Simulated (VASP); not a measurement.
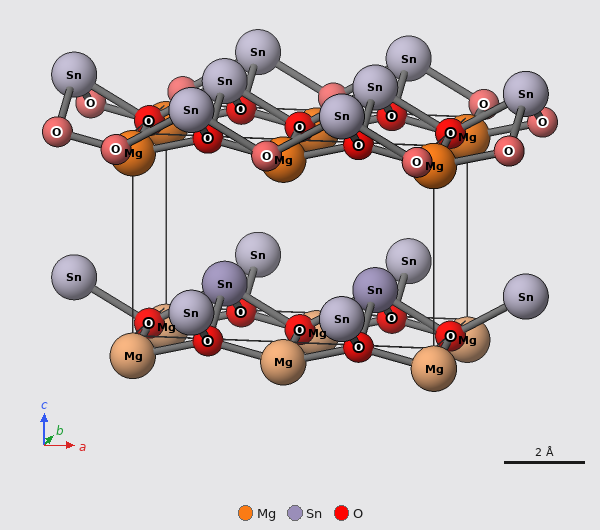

Fig. 1: The input geometry (ball-and-stick view of the cell of the calculation, seen slightly off an axis; neighbours outside the cell are drawn fainter). An atom can appear more than once, as a periodic image. Near neighbours in the periodic cell (some may lie outside the picture): Mg has 4 O at 2.00 Å; Sn has 4 O at 2.24 Å; O has 2 Mg at 2.00 Å and 2 Sn at 2.24 Å.

Single-point calculation, with input and output: MgSnO$_{2}$ (part 1 of 2)

MgSnO$_{2}$ (P4mm, 8 atoms in the cell), computed with Kohn-Sham DFT of a periodic cell, PBE, VASP PAW PBE potentials, recommended, no spin polarisation (VASP 6.6.1).

The structure was built on a prototype by a generator; it need not be a known phase.

**OSZICAR**
```
N       E                     dE             d eps       ncg     rms          rms(c)
DAV:   1     0.649354560096E+03    0.64935E+03   -0.26836E+04  1221   0.201E+03
DAV:   2     0.671022677703E+02   -0.58225E+03   -0.56773E+03  1356   0.554E+02
DAV:   3    -0.472338069313E+02   -0.11434E+03   -0.11153E+03  1373   0.214E+02
DAV:   4    -0.546104150201E+02   -0.73766E+01   -0.73524E+01  1366   0.605E+01
DAV:   5    -0.548489997623E+02   -0.23858E+00   -0.23828E+00  1551   0.111E+01    0.174E+01
RMM:   6    -0.444484365671E+02    0.10401E+02   -0.44390E+01  1533   0.288E+01    0.579E+00
RMM:   7    -0.448324710467E+02   -0.38403E+00   -0.75545E+00  1714   0.117E+01    0.422E+00
RMM:   8    -0.447195927561E+02    0.11288E+00   -0.13600E+00  1591   0.623E+00    0.122E+00
RMM:   9    -0.446810427445E+02    0.38550E-01   -0.28852E-01  1792   0.283E+00    0.809E-01
RMM:  10    -0.446922161820E+02   -0.11173E-01   -0.27890E-01  1577   0.210E+00    0.710E-01
RMM:  11    -0.446823686707E+02    0.98475E-02   -0.62778E-02  1564   0.138E+00    0.589E-02
RMM:  12    -0.446834080071E+02   -0.10393E-02   -0.92548E-03  1717   0.548E-01    0.458E-02
RMM:  13    -0.446837106283E+02   -0.30262E-03   -0.22463E-03  1783   0.206E-01    0.500E-02
RMM:  14    -0.446837585116E+02   -0.47883E-04   -0.24475E-04  1457   0.813E-02    0.392E-02
RMM:  15    -0.446837426146E+02    0.15897E-04   -0.28363E-04  1396   0.763E-02    0.429E-03
RMM:  16    -0.446837469787E+02   -0.43641E-05   -0.37184E-05  1220   0.369E-02
   1 F= -.44683747E+02 E0= -.44683747E+02  d E =-.323740E-14
```

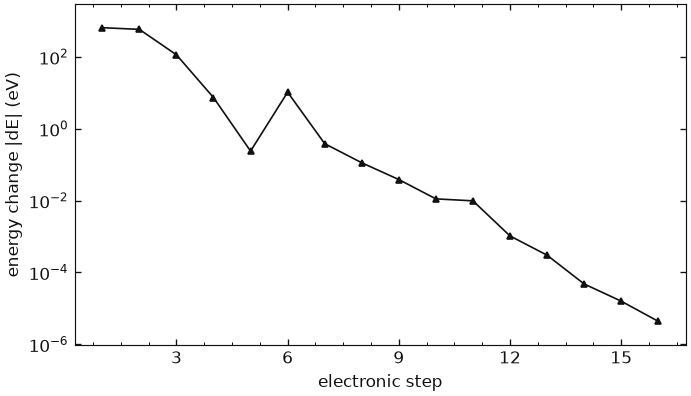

Fig. 2: Convergence of the self-consistent field: energy change |dE| against the electronic step. It takes 16 electronic steps. The density is held fixed in the first few steps, and dE rises again when its update begins.

**Parts of OUTCAR**
```
SYSTEM = MgSnO2
   EDIFF = 1E-5
   ENCUT = 520
   GGA = PE
   ISIF = 2
   ISMEAR = 0
   LASPH = .TRUE.
   LREAL = Auto
   NELM = 80
   PREC = Normal

 ion  position               nearest neighbor table
   1  0.000  0.000  0.900-   5 2.00   6 2.00   7 2.00   7 2.00   3 3.17   3 3.17   4 3.17   4 3.17

   2  0.500  0.000  0.900-   5 2.00   6 2.00   8 2.00   8 2.00   3 3.17   3 3.17   4 3.17   4 3.17

   3  0.250  0.500  0.200-   5 2.24   7 2.24   8 2.24   5 2.24   1 3.17   1 3.17   2 3.17   2 3.17

   4  0.750  0.500  0.200-   6 2.24   7 2.24   8 2.24   6 2.24   1 3.17   1 3.17   2 3.17   2 3.17

   5  0.250  0.000  0.990-   1 2.00   2 2.00   3 2.24   3 2.24
   6  0.750  0.000  0.990-   1 2.00   2 2.00   4 2.24   4 2.24
   7  0.000  0.500  0.990-   1 2.00   1 2.00   4 2.24   3 2.24
   8  0.500  0.500  0.990-   2 2.00   2 2.00   4 2.24   3 2.24

  LATTYP: Found a simple orthorhombic cell.
 ALAT       =     3.8984100000
 B/A-ratio  =     1.3390972217
 C/A-ratio  =     2.0000000000

  Lattice vectors:

 A1 = (   0.0000000000,   3.8984100000,   0.0000000000)
 A2 = (   0.0000000000,   0.0000000000,   5.2203500000)
 A3 = (   7.7968200000,   0.0000000000,   0.0000000000)

Analysis of symmetry for initial positions (statically):
=====================================================================
 Subroutine PRICEL returns following result:

  LATTYP: Found a simple tetragonal cell.
 ALAT       =     3.8984100000
 C/A-ratio  =     1.3390972217

  Lattice vectors:

 A1 = (   3.8984100000,   0.0000000000,   0.0000000000)
 A2 = (   0.0000000000,   3.8984100000,   0.0000000000)
 A3 = (   0.0000000000,   0.0000000000,   5.2203500000)

   2 primitive cells build up your supercell.

 Routine SETGRP: Setting up the symmetry group for a
 simple orthorhombic supercell.

 Subroutine GETGRP returns: Found  4 space group operations
 (whereof  4 operations were pure point group operations)
 out of a pool of  8 trial point group operations.

The static configuration has the point symmetry C_2v.

Analysis of symmetry for dynamics (positions and initial velocities):
=====================================================================
 Subroutine PRICEL returns following result:

  LATTYP: Found a simple tetragonal cell.
 ALAT       =     3.8984100000
 C/A-ratio  =     1.3390972217

  Lattice vectors:

 A1 = (   3.8984100000,   0.0000000000,   0.0000000000)
 A2 = (   0.0000000000,   3.8984100000,   0.0000000000)
 A3 = (   0.0000000000,   0.0000000000,   5.2203500000)

   2 primitive cells build up your supercell.

 Routine SETGRP: Setting up the symmetry group for a
 simple orthorhombic supercell.

 Subroutine GETGRP returns: Found  4 space group operations
 (whereof  4 operations were pure point group operations)
 out of a pool of  8 trial point group operations.

The dynamic configuration has the point symmetry C_2v.

 Subroutine INISYM returns: Found  4 space group operations
 (whereof  4 operations are pure point group operations),
 and found     2 'primitive' translations

----------------------------------------------------------------------------------------

                                     Primitive cell

  volume of cell :      79.3368

  direct lattice vectors                    reciprocal lattice vectors
     3.898410000  0.000000000  0.000000000     0.256514836  0.000000000  0.000000000
     0.000000000  3.898410000  0.000000000     0.000000000  0.256514836  0.000000000
     0.000000000  0.000000000  5.220350000     0.000000000  0.000000000  0.191558037

  length of vectors
     3.898410000  3.898410000  5.220350000     0.256514836  0.256514836  0.191558037

  position of ions in fractional coordinates (direct lattice)
     0.000000000  0.000000000  0.900007000
     0.500000000  0.500000000  0.200452000
     0.500000000  0.000000000  0.989782000
     0.000000000  0.500000000  0.989782000

  ion indices of the primitive-cell ions
   primitive index   ion index
                 1           1
                 2           3
                 3           5
                 4           7

----------------------------------------------------------------------------------------

 KPOINTS: k-points

Automatic generation of k-mesh.
 Grid dimensions read from file:
 generate k-points for:    3    5    4

 Generating k-lattice:

  Cartesian coordinates                     Fractional coordinates (reciprocal lattice)
     0.042752473  0.000000000  0.000000000     0.333333333  0.000000000  0.000000000
     0.000000000  0.051302967  0.000000000     0.000000000  0.200000000  0.000000000
     0.000000000  0.000000000  0.047889509     0.000000000  0.000000000  0.250000000

  Length of vectors
     0.042752473  0.051302967  0.047889509

  Shift w.r.t. Gamma in fractional coordinates (k-lattice)
     0.000000000  0.000000000  0.000000000

 Subroutine IBZKPT returns following result:
 ===========================================

 Found     18 irreducible k-points:

 Following reciprocal coordinates:
            Coordinates               Weight
  0.000000  0.000000  0.000000      1.000000
  0.333333  0.000000  0.000000      2.000000
  0.000000  0.200000  0.000000      2.000000
  0.333333  0.200000  0.000000      4.000000
  0.000000  0.400000  0.000000      2.000000
  0.333333  0.400000  0.000000      4.000000
  0.000000  0.000000  0.250000      2.000000
  0.333333  0.000000  0.250000      4.000000
  0.000000  0.200000  0.250000      4.000000
  0.333333  0.200000  0.250000      8.000000
  0.000000  0.400000  0.250000      4.000000
  0.333333  0.400000  0.250000      8.000000
  0.000000  0.000000  0.500000      1.000000
  0.333333  0.000000  0.500000      2.000000
  0.000000  0.200000  0.500000      2.000000
  0.333333  0.200000  0.500000      4.000000
  0.000000  0.400000  0.500000      2.000000
  0.333333  0.400000  0.500000      4.000000
   k-points           NKPTS =     18   k-points in BZ     NKDIM =     18   number of bands    NBANDS=     33
   number of dos      NEDOS =    301   number of ions     NIONS =      8
   total plane-waves  NPLWV =  34560
   dimension x,y,z NGX =    48 NGY =   24 NGZ =   30
   dimension x,y,z NGXF=    96 NGYF=   48 NGZF=   60
   ions per type =               2   2   4
   NGX,Y,Z   is equivalent  to a cutoff of  10.23, 10.23,  9.55 a.u.
   NGXF,Y,Z  is equivalent  to a cutoff of  20.47, 20.47, 19.11 a.u.
 SYSTEM =  MgSnO2
   PREC   = normal    normal or accurate (medium, high low for compatibility)
   ISTART =      0    job   : 0-new  1-cont  2-samecut
   ICHARG =      2    charge: 1-file 2-atom 10-const
   ISPIN  =      1    spin polarized calculation?
   LNONCOLLINEAR =      F non collinear calculations
   LSORBIT =      F    spin-orbit coupling
   LASPH  =      T    aspherical Exc in radial PAW
   ENCUT  =  520.0 eV  38.22 Ry    6.18 a.u.  14.50  7.25  9.71*2*pi/ulx,y,z
   NELM   =     80;   NELMIN=  2; NELMDL= -5     # of ELM steps
   EDIFF  = 0.1E-04   stopping-criterion for ELM
   LREAL  =      T    real-space projection
   EDIFFG = 0.1E-03   stopping-criterion for IOM
   NSW    =      0    number of steps for IOM
   IBRION =     -1    ionic relax: 0-MD 1-quasi-New 2-CG
   NFREE  =      0    steps in history (QN), initial steepest desc. (CG)
   ISIF   =      2    stress and relaxation
   ISYM   =      2    0-nonsym 1-usesym 2-fastsym
   POTIM  = 0.5000    time-step for ionic-motion
   TEBEG  =    0.0;   TEEND  =   0.0 temperature during run
   PSTRESS=    0.0 pullay stress
   NELECT =      56.0000    total number of electrons
   NUPDOWN=      -1.0000    fix difference up-down
   EMIN   =  10.00;   EMAX   =-10.00  energy-range for DOS
   EFERMI =   0.00;   METHOD = LEGACY
   ISMEAR =     0;   SIGMA  =   0.05  broadening in eV -4-tet -1-fermi 0-gaus
   EFERMI_NEDOS =   21; number of points for ismear=-14 and -15
   IALGO  =     68    algorithm
   IMIX   =      4    mixing-type and parameters
     AMIX     =   0.40;   BMIX     =  1.00
     AMIX_MAG =   1.60;   BMIX_MAG =  1.00
  volume/ion in A,a.u.               =      19.83       133.85
  Fermi-wavevector in a.u.,A,eV,Ry     =   1.156918  2.186258 18.210848  1.338460
  Thomas-Fermi vector in A             =   2.293534
   LORBIT       =      0    0 simple, 1 ext, 2 COOP (PROOUT), +10 PAW based schemes
   GGA     = PE    functional components
   LHFCALC =     F    Hartree Fock is set to
   AEXX    =    0.0000 exact exchange contribution
   IVDW    =     0    specifies the selected vdW correction
   LEPSILON=     F    determine dielectric tensor
   LRPA    =     F    only Hartree local field effects (RPA)
 non-spin polarized calculation
 RMM-DIIS sequential band-by-band and
 Gauss-broadening in eV      SIGMA  =   0.05
  energy-cutoff  :      520.00
  volume of cell :      158.67
 maximum number of plane-waves:      4308
   NGX = 29   NGY = 15   NGZ = 19

 number of electron      55.9999917 magnetization

 Free energy of the ion-electron system (eV)
  ---------------------------------------------------
  ext. energy  EPLUGINS =         0.00000000
  ---------------------------------------------------
  free energy    TOTEN  =       -44.68374698 eV

  energy without entropy =      -44.68374698  energy(sigma->0) =      -44.68374698

 E-fermi :   2.5921     XC(G=0):  -8.3433

 val. band max:        2.3386075370   @ k =   0.0000   0.0000   0.5000
 cond. band min:       4.0281150500   @ k =   0.0000   0.0000   0.5000
 fundamental gap:      1.6895075129
 Fermi energy:         2.5921089333
```

The PBE single point behind this (8 atoms in its input) took 24 s of wall time on 4 MPI ranks of AMD EPYC 7R13 (Zen 3). The command was `mpirun -np 4 vasp_std > vasp.out`. The host was shared, so the time is rough.

A closer look at the VASP input:

There is a warning in the output of the VASP run above:

```
You have a (more or less) 'small supercell' and for smaller cells
it is recommended to use the reciprocal-space projection scheme!
The real-space optimization is not efficient for small cells and it
is also less accurate ...
Therefore, set LREAL=.FALSE. in the INCAR file.
```

LREAL = Auto evaluates the projectors on a real-space grid. That approximation is meant to save time in large cells, and LREAL = .FALSE. avoids its error.

The run was repeated with this line in the INCAR, all else as before:

```
LREAL = .FALSE.
```

The warning no longer appears.

|  | first run | second run |
| --- | --- | --- |
| energy per atom, σ → 0 (eV) | -5.5855 | -5.5850 |

Here the values hardly move, which could only be known by checking.

Both runs used VASP 6.6.1, the later one in a build with local bug fixes. The second took 57 s on one core of an Intel Xeon Platinum 8375C, on a shared host.
